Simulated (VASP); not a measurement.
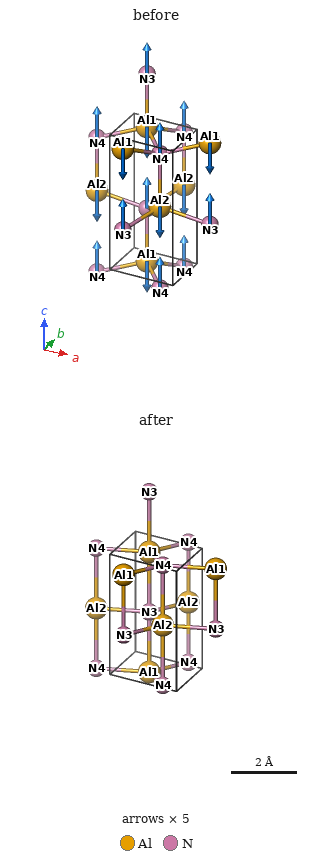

The structure of solid AlN (set up in P6_3mc) before (top) and after (bottom) a relaxation, at one scale. The blue arrows give the displacements (the part carried along by the change of the cell is left out), 5 times their true length.

A ball-and-stick model of the cell of the calculation, seen slightly off an axis.

The run lets cell and atoms move.

Theory: Kohn-Sham DFT of a periodic cell, PBE, VASP PAW PBE potentials, recommended in VASP 6.6.1.

Input
```
ALGO = Normal
EDIFF = 1E-7
EDIFFG = -0.002
ENCUT = 200
GGA = PE
IBRION = 2
ISIF = 4
ISMEAR = 0
LASPH = True
LCHARG = False
LREAL = False
LWAVE = False
NELM = 60
NSW = 80
PREC = Accurate
SIGMA = 0.02
```

Command:
```bash
cat potpaw_PBE.64/Al/POTCAR potpaw_PBE.64/N/POTCAR > POTCAR
mpirun -np 1 vasp_std > vasp.out
```

**What changed between the two?**

The largest moves relative to the cell, 0.20 Å, are those of Al1, Al2, N3 and N4. Al2 goes along −c. Largest moves by element: Al 0.20 Å, N 0.20 Å. The drawn cell changes at constant volume: a = b 2.804 → 2.966 Å (+5.8 %), c 4.329 → 3.870 Å (−10.6 %). Some distances before and after: Al1–N3 2.622 → 1.935 Å, Al1–N3 (another image) 1.707 → 1.935 Å, Al1–N4 1.683 → 1.712 Å. New near contacts form: Al1–N3 (2.62 → 1.94 Å), Al2–N4 (2.62 → 1.94 Å). Bond angles that change, for instance: Al1–N4–Al2 105.8° → 90.0°, N3–Al1–N4 105.8° → 90.0°, N4–Al1–N4 112.9° → 120.0°. The space group (tolerance 0.01 Å) goes from P6_3mc (No. 186) to P6_3/mmc (No. 194). Over 17 geometry steps the energy falls by 101 meV per atom. The largest force component goes from 0.16 to 0.0011 eV/Å. Pressure: 33.86 GPa at the start and 4.20 GPa at the end.

Run time: the PBE cell relaxation behind this (4 atoms in its input) needed 48 s (wall time) on one MPI rank of Intel Xeon 6975P-C (Granite Rapids). The host was shared with other jobs, which can slow a run.

A closer look at the VASP input:

There is a fault in the input of the VASP run above. ENCUT = 200 eV lies below the default cutoff (ENMAX) of the N potential. An incomplete basis shows most in the stress, where it acts as a false pressure (Pulay stress), and so also in a relaxed cell. The usual choice for stresses is about 1.3 times the largest ENMAX.

So the calculation was run again with this line in the INCAR, and nothing else changed:

```
ENCUT = 520
```

|  | first run | second run |
| --- | --- | --- |
| volume per atom, which ISIF = 4 holds fixed (Å³) | 7.37 | 7.37 |
| relaxed length of the first cell vector (Å) | 2.966 | 3.023 |
| relaxed length of the third cell vector (Å) | 3.870 | 3.727 |
| gap on the k mesh (eV) | 4.18 | 4.69 |

With the change the gap rises by 0.51 eV and the third cell vector shrinks by 0.143 Å (3.7 %). As far as this setting goes, the second run's values are the better ones. But the second run ends far from its input cell, whose plane waves it kept, so it should be relaxed again from there. The other settings and the input cell are as before, and weren't tested. The table's cell vectors are those of the input file, which needn't be the axes named or drawn above.

Both runs used VASP 6.6.1, the later one in a build with local bug fixes that don't change this comparison. The second took 207 s on one core of an Intel Xeon Platinum 8259CL, on a shared host.
